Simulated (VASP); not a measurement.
## Potential calculation of InGaAs₂ (part 2 of 2)

Continued. System: InGaAs₂ (interface cell, 8 atoms in the cell). Method: Kohn-Sham DFT of a periodic cell, LDA, VASP PAW LDA potentials, recommended, no spin polarisation (VASP 6.6.1); cutoff 220 eV, 3×2×2 k-mesh, Gaussian smearing of 0.05 eV. 

Geometry of the input (Å; fractional positions):
```
4.1922  0.0000  -0.0000
0.0000  5.9287  0.0000
0.0000  0.0000  8.3944
Ga 0.0000  0.0000  0.0000
Ga 0.5000  0.5000  0.2335
As 0.0000  0.2500  0.2335
As 0.5000  0.7500  -0.0000
As 0.0000  0.2500  0.7335
As 0.5000  0.7500  0.4669
In 0.0000  0.0000  0.4669
In 0.5000  0.5000  0.7335
```

**Parts of OUTCAR, continued**
```
 k-point     2 :       0.3333    0.0000    0.0000
  band No.  band energies     occupation
      1     -11.4018      2.00000
      2     -11.3933      2.00000
      3     -11.3595      2.00000
      4     -11.3241      2.00000
      5     -11.3189      2.00000
      6     -11.3142      2.00000
      7     -11.3114      2.00000
      8     -11.2996      2.00000
      9     -11.2716      2.00000
     10     -11.2651      2.00000
     11     -10.7995      2.00000
     12     -10.7730      2.00000
     13     -10.6974      2.00000
     14     -10.5933      2.00000
     15     -10.5655      2.00000
     16     -10.5595      2.00000
     17     -10.5294      2.00000
     18     -10.5150      2.00000
     19     -10.4434      2.00000
     20     -10.4369      2.00000
     21      -7.6469      2.00000
     22      -6.4975      2.00000
     23      -6.4229      2.00000
     24      -6.2860      2.00000
     25      -2.4411      2.00000
     26      -2.1468      2.00000
     27      -1.8817      2.00000
     28      -0.1929      2.00000
     29       0.2077      2.00000
     30       1.1696      2.00000
     31       1.2014      2.00000
     32       1.3826      2.00000
     33       1.4155      2.00000
     34       1.9285      2.00000
     35       2.0546      2.00000
     36       3.3201      2.00000
     37       5.3961      0.00000
     38       5.7025      0.00000
     39       5.8446      0.00000
     40       5.9606      0.00000
     41       6.1489      0.00000
     42       6.3331      0.00000
     43       7.9729      0.00000

 k-point     3 :       0.0000    0.5000    0.0000
  band No.  band energies     occupation
      1     -11.3968      2.00000
      2     -11.3745      2.00000
      3     -11.3432      2.00000
      4     -11.3346      2.00000
      5     -11.3191      2.00000
      6     -11.3069      2.00000
      7     -11.3032      2.00000
      8     -11.2950      2.00000
      9     -11.2756      2.00000
     10     -11.2601      2.00000
     11     -10.8342      2.00000
     12     -10.7164      2.00000
     13     -10.6581      2.00000
     14     -10.6212      2.00000
     15     -10.5782      2.00000
     16     -10.5586      2.00000
     17     -10.5368      2.00000
     18     -10.5288      2.00000
     19     -10.4561      2.00000
     20     -10.4201      2.00000
     21      -7.5784      2.00000
     22      -7.5171      2.00000
     23      -6.8050      2.00000
     24      -6.7630      2.00000
     25      -2.3336      2.00000
     26      -2.3283      2.00000
     27      -0.2423      2.00000
     28      -0.1962      2.00000
     29       2.2060      2.00000
     30       2.2433      2.00000
     31       2.2568      2.00000
     32       2.2798      2.00000
     33       2.7217      2.00000
     34       2.7587      2.00000
     35       2.7767      2.00000
     36       2.8124      2.00000
     37       4.2925      0.00000
     38       4.4543      0.00000
     39       5.8115      0.00000
     40       5.9263      0.00000
     41       6.4644      0.00000
     42       6.5281      0.00000
     43       8.3218      0.00000

 k-point     4 :       0.3333    0.5000    0.0000
  band No.  band energies     occupation
      1     -11.3984      2.00000
      2     -11.3893      2.00000
      3     -11.3591      2.00000
      4     -11.3240      2.00000
      5     -11.3200      2.00000
      6     -11.3133      2.00000
      7     -11.3040      2.00000
      8     -11.2967      2.00000
      9     -11.2746      2.00000
     10     -11.2570      2.00000
     11     -10.8090      2.00000
     12     -10.7614      2.00000
     13     -10.6987      2.00000
     14     -10.6040      2.00000
     15     -10.5665      2.00000
     16     -10.5568      2.00000
     17     -10.5311      2.00000
     18     -10.5166      2.00000
     19     -10.4440      2.00000
     20     -10.4342      2.00000
     21      -7.0994      2.00000
     22      -7.0477      2.00000
     23      -6.3599      2.00000
     24      -6.2922      2.00000
     25      -2.3254      2.00000
     26      -2.2632      2.00000
     27      -1.7813      2.00000
     28      -1.6741      2.00000
     29       0.5165      2.00000
     30       0.5216      2.00000
     31       1.5602      2.00000
     32       1.5883      2.00000
     33       2.3497      2.00000
     34       2.3597      2.00000
     35       2.6282      2.00000
     36       2.6559      2.00000
     37       5.0763      0.00000
     38       5.1463      0.00000
     39       6.7875      0.00000
     40       7.0344      0.00000
     41       7.6370      0.00000
     42       7.8583      0.00000
     43       8.1458      0.00000

 k-point     5 :       0.0000    0.0000    0.5000
  band No.  band energies     occupation
      1     -11.3960      2.00000
      2     -11.3896      2.00000
      3     -11.3500      2.00000
      4     -11.3289      2.00000
      5     -11.3175      2.00000
      6     -11.3108      2.00000
      7     -11.3093      2.00000
      8     -11.3012      2.00000
      9     -11.2724      2.00000
     10     -11.2615      2.00000
     11     -10.8236      2.00000
     12     -10.7438      2.00000
     13     -10.6610      2.00000
     14     -10.6018      2.00000
     15     -10.5787      2.00000
     16     -10.5522      2.00000
     17     -10.5357      2.00000
     18     -10.5315      2.00000
     19     -10.4559      2.00000
     20     -10.4220      2.00000
     21      -8.1055      2.00000
     22      -7.7011      2.00000
     23      -6.3067      2.00000
     24      -6.2019      2.00000
     25      -2.6809      2.00000
     26      -2.0293      2.00000
     27       0.1915      2.00000
     28       0.4304      2.00000
     29       0.5640      2.00000
     30       0.8680      2.00000
     31       1.5513      2.00000
     32       1.9496      2.00000
     33       2.5382      2.00000
     34       2.6343      2.00000
     35       3.4800      2.00000
     36       3.5574      2.00000
     37       5.1603      0.00000
     38       5.3982      0.00000
     39       5.7827      0.00000
     40       5.9501      0.00000
     41       7.1892      0.00000
     42       7.4854      0.00000
     43       8.0046      0.00000

 k-point     6 :       0.3333    0.0000    0.5000
  band No.  band energies     occupation
      1     -11.3991      2.00000
      2     -11.3942      2.00000
      3     -11.3604      2.00000
      4     -11.3234      2.00000
      5     -11.3210      2.00000
      6     -11.3148      2.00000
      7     -11.3141      2.00000
      8     -11.3003      2.00000
      9     -11.2721      2.00000
     10     -11.2670      2.00000
     11     -10.8014      2.00000
     12     -10.7745      2.00000
     13     -10.6979      2.00000
     14     -10.5929      2.00000
     15     -10.5653      2.00000
     16     -10.5591      2.00000
     17     -10.5297      2.00000
     18     -10.5149      2.00000
     19     -10.4437      2.00000
     20     -10.4376      2.00000
     21      -7.4393      2.00000
     22      -7.0259      2.00000
     23      -6.3653      2.00000
     24      -6.0795      2.00000
     25      -2.5127      2.00000
     26      -2.1422      2.00000
     27      -0.8740      2.00000
     28      -0.6981      2.00000
     29       0.4117      2.00000
     30       0.7832      2.00000
     31       0.8753      2.00000
     32       1.0624      2.00000
     33       1.7621      2.00000
     34       2.0073      2.00000
     35       2.0537      2.00000
     36       2.1364      2.00000
     37       5.4956      0.00000
     38       5.8255      0.00000
     39       6.3891      0.00000
     40       6.5797      0.00000
     41       7.3629      0.00000
     42       7.5253      0.00000
     43       7.6411      0.00000

 k-point     7 :       0.0000    0.5000    0.5000
  band No.  band energies     occupation
      1     -11.4085      2.00000
      2     -11.3895      2.00000
      3     -11.3491      2.00000
      4     -11.3414      2.00000
      5     -11.3257      2.00000
      6     -11.3124      2.00000
      7     -11.3082      2.00000
      8     -11.2993      2.00000
      9     -11.2795      2.00000
     10     -11.2598      2.00000
     11     -10.8378      2.00000
     12     -10.7207      2.00000
     13     -10.6596      2.00000
     14     -10.6231      2.00000
     15     -10.5789      2.00000
     16     -10.5600      2.00000
     17     -10.5426      2.00000
     18     -10.5294      2.00000
     19     -10.4575      2.00000
     20     -10.4206      2.00000
     21      -7.4306      2.00000
     22      -7.3062      2.00000
     23      -7.0936      2.00000
     24      -6.9903      2.00000
     25      -1.5440      2.00000
     26      -1.4981      2.00000
     27      -1.0630      2.00000
     28      -0.9735      2.00000
     29       1.7938      2.00000
     30       2.0353      2.00000
     31       2.2306      2.00000
     32       2.2960      2.00000
     33       2.3921      2.00000
     34       2.5355      2.00000
     35       2.5896      2.00000
     36       2.6885      2.00000
     37       5.3632      0.00000
     38       5.5235      0.00000
     39       5.7816      0.00000
     40       5.9221      0.00000
     41       7.3867      0.00000
     42       7.6393      0.00000
     43       7.9617      0.00000

 k-point     8 :       0.3333    0.5000    0.5000
  band No.  band energies     occupation
      1     -11.3987      2.00000
      2     -11.3967      2.00000
      3     -11.3649      2.00000
      4     -11.3288      2.00000
      5     -11.3186      2.00000
      6     -11.3162      2.00000
      7     -11.3115      2.00000
      8     -11.3010      2.00000
      9     -11.2758      2.00000
     10     -11.2665      2.00000
     11     -10.8099      2.00000
     12     -10.7639      2.00000
     13     -10.6987      2.00000
     14     -10.6058      2.00000
     15     -10.5678      2.00000
     16     -10.5572      2.00000
     17     -10.5324      2.00000
     18     -10.5180      2.00000
     19     -10.4444      2.00000
     20     -10.4370      2.00000
     21      -6.9739      2.00000
     22      -6.8668      2.00000
     23      -6.6139      2.00000
     24      -6.4918      2.00000
     25      -2.1030      2.00000
     26      -1.9749      2.00000
     27      -1.6998      2.00000
     28      -1.5073      2.00000
     29       0.5702      2.00000
     30       0.6506      2.00000
     31       0.7655      2.00000
     32       0.8454      2.00000
     33       2.2834      2.00000
     34       2.3407      2.00000
     35       2.5564      2.00000
     36       2.6175      2.00000
     37       5.8765      0.00000
     38       5.9758      0.00000
     39       6.4095      0.00000
     40       6.5205      0.00000
     41       8.1999      0.00000
     42       8.2564      0.00000
     43       8.5533      0.00000

------------------------ aborting loop because EDIFF is reached ----------------------------------------

  FORCE on cell =-STRESS in cart. coord.  units (eV):
  Direction    XX          YY          ZZ          XY          YZ          ZX
  --------------------------------------------------------------------------------------
  -------------------------------------------------------------------------------------
  Total      -10.2525229    -12.6520714    -11.3703601      0.0000000     -0.9059213      0.0000000
  in kB      -78.7325146    -97.1594414    -87.3167562      0.0000000     -6.9568696      0.0000000
  external PRESSURE =     -87.7362374 kB  Pullay stress =       0.0000000 kB

 VOLUME and BASIS-vectors are now :
 -----------------------------------------------------------------------------
  energy-cutoff  :      220.00
  volume of cell :      208.64
      direct lattice vectors                 reciprocal lattice vectors
     4.192190534  0.000000000  0.000000000     0.238538776  0.000000000  0.000000000
     0.000000000  5.928652710  0.000000000     0.000000000  0.168672386  0.000000000
     0.000000000  0.000000000  8.394410149     0.000000000  0.000000000  0.119126893

 POSITION                                       TOTAL-FORCE (eV/Angst)
 -----------------------------------------------------------------------------------
      0.00000      0.00000      0.00000         0.000000     -0.120619     -0.608383
      2.09610      2.96433      1.95978         0.000000     -0.359232      0.003050
      0.00000      1.48216      1.95978         0.000000      1.435683     -1.223289
      2.09610      4.44649      0.00000         0.000000      0.525119     -0.359776
      0.00000      1.48216      6.15699         0.000000     -1.052545      0.570616
      2.09610      4.44649      3.91956         0.000000     -0.735163      0.312293
      0.00000      0.00000      3.91956         0.000000     -0.235980      1.256634
      2.09610      2.96433      6.15699         0.000000      0.542736      0.048855
 -----------------------------------------------------------------------------------
    total drift:                               -0.000000      0.000521      0.003934

  FREE ENERGIE OF THE ION-ELECTRON SYSTEM (eV)
  ---------------------------------------------------
  free  energy   TOTEN  =       -35.9647553794 eV

  energy  without entropy=      -35.9596091816  energy(sigma->0) =      -35.96218228
```

**CONTCAR**
```
InGaAs2
   1.00000000000000
     4.1921905344999999    0.0000000000000000    0.0000000000000000
     0.0000000000000000    5.9286527099999997    0.0000000000000000
     0.0000000000000000    0.0000000000000000    8.3944101489000005
  Ga              As              In
     2     4     2
Direct
     0.0000000000000000    0.0000000000000000    0.0000000000000000
     0.5000000000000000    0.5000000000000000    0.2334624962999996
     0.0000000000000000    0.2500000000000000    0.2334624962999996
     0.5000000000000000    0.7500000000000000    0.0000000000000000
     0.0000000000000000    0.2500000000000000    0.7334624962999996
     0.5000000000000000    0.7500000000000000    0.4669249927000010
     0.0000000000000000    0.0000000000000000    0.4669249927000010
     0.5000000000000000    0.5000000000000000    0.7334624962999996

  0.00000000E+00  0.00000000E+00  0.00000000E+00
  0.00000000E+00  0.00000000E+00  0.00000000E+00
  0.00000000E+00  0.00000000E+00  0.00000000E+00
  0.00000000E+00  0.00000000E+00  0.00000000E+00
  0.00000000E+00  0.00000000E+00  0.00000000E+00
  0.00000000E+00  0.00000000E+00  0.00000000E+00
  0.00000000E+00  0.00000000E+00  0.00000000E+00
  0.00000000E+00  0.00000000E+00  0.00000000E+00
```

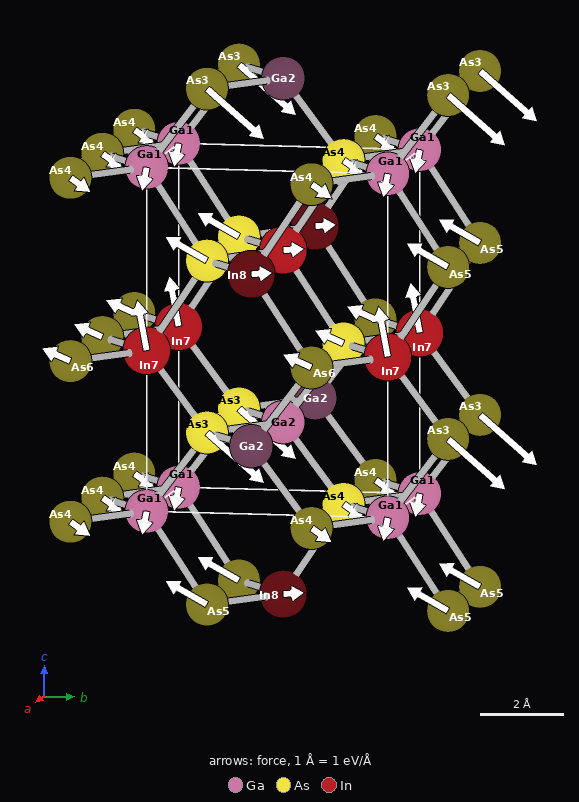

Figure 1. Forces on the atoms as white arrows (ball-and-stick view of the cell of the calculation, seen slightly off an axis; neighbours outside the cell are drawn fainter; atoms are numbered from 1 in the order of the input). The largest act on As3 (1.89 eV/Å); In7 (1.28 eV/Å); As5 (1.20 eV/Å); As6 (0.80 eV/Å), among others. 

**Key numbers**

| quantity | value |
| --- | --- |
| outcome | converged |
| electrons treated | 72 |
| free energy | −35.9648 eV |
| gap on the k-point mesh | 0.02 eV |
| largest force (length of the vector) | 1.886 eV/Å |
| hardware | 2 threads of Intel Xeon (Sapphire Rapids), 192 GiB of memory available, shared host |
| wall time | 32 s (CPU time 57 s) |
| peak memory | 0.14 GiB |

**Remarks**

The k-point mesh may be coarse for a cell of this size, so the results may not be converged.

A second look at the settings:

A setting needs another look in the VASP run above. ENCUT = 220 eV lies below the default cutoff (ENMAX) of the Ga_d potential. An incomplete basis shows most in the stress, where it acts as a false pressure (Pulay stress), and so also in a relaxed cell. The usual choice for stresses is about 1.3 times the largest ENMAX.

So the calculation was run again with this line in the INCAR, all else as before:

```
ENCUT = 380
```

|  | first run | second run |
| --- | --- | --- |
| pressure (GPa) | -8.77 | -1.76 |
| largest force on an atom (eV/Å) | 1.886 | 1.881 |

With the change the pressure rises by 7.01 GPa. As far as this setting goes, the second run's values are the better ones. The other settings and the input cell are as before, and weren't tested.

Both runs used VASP 6.6.1, the later one in a build with local bug fixes that don't change this comparison. The second took 48 s on one core of an Intel Xeon 6975P-C, on a shared host.

The run was launched with:

```sh
cat potpaw_LDA.64/Ga_d/POTCAR potpaw_LDA.64/As/POTCAR potpaw_LDA.64/In_d/POTCAR > POTCAR
mpirun -np 2 vasp_std > vasp.out
```
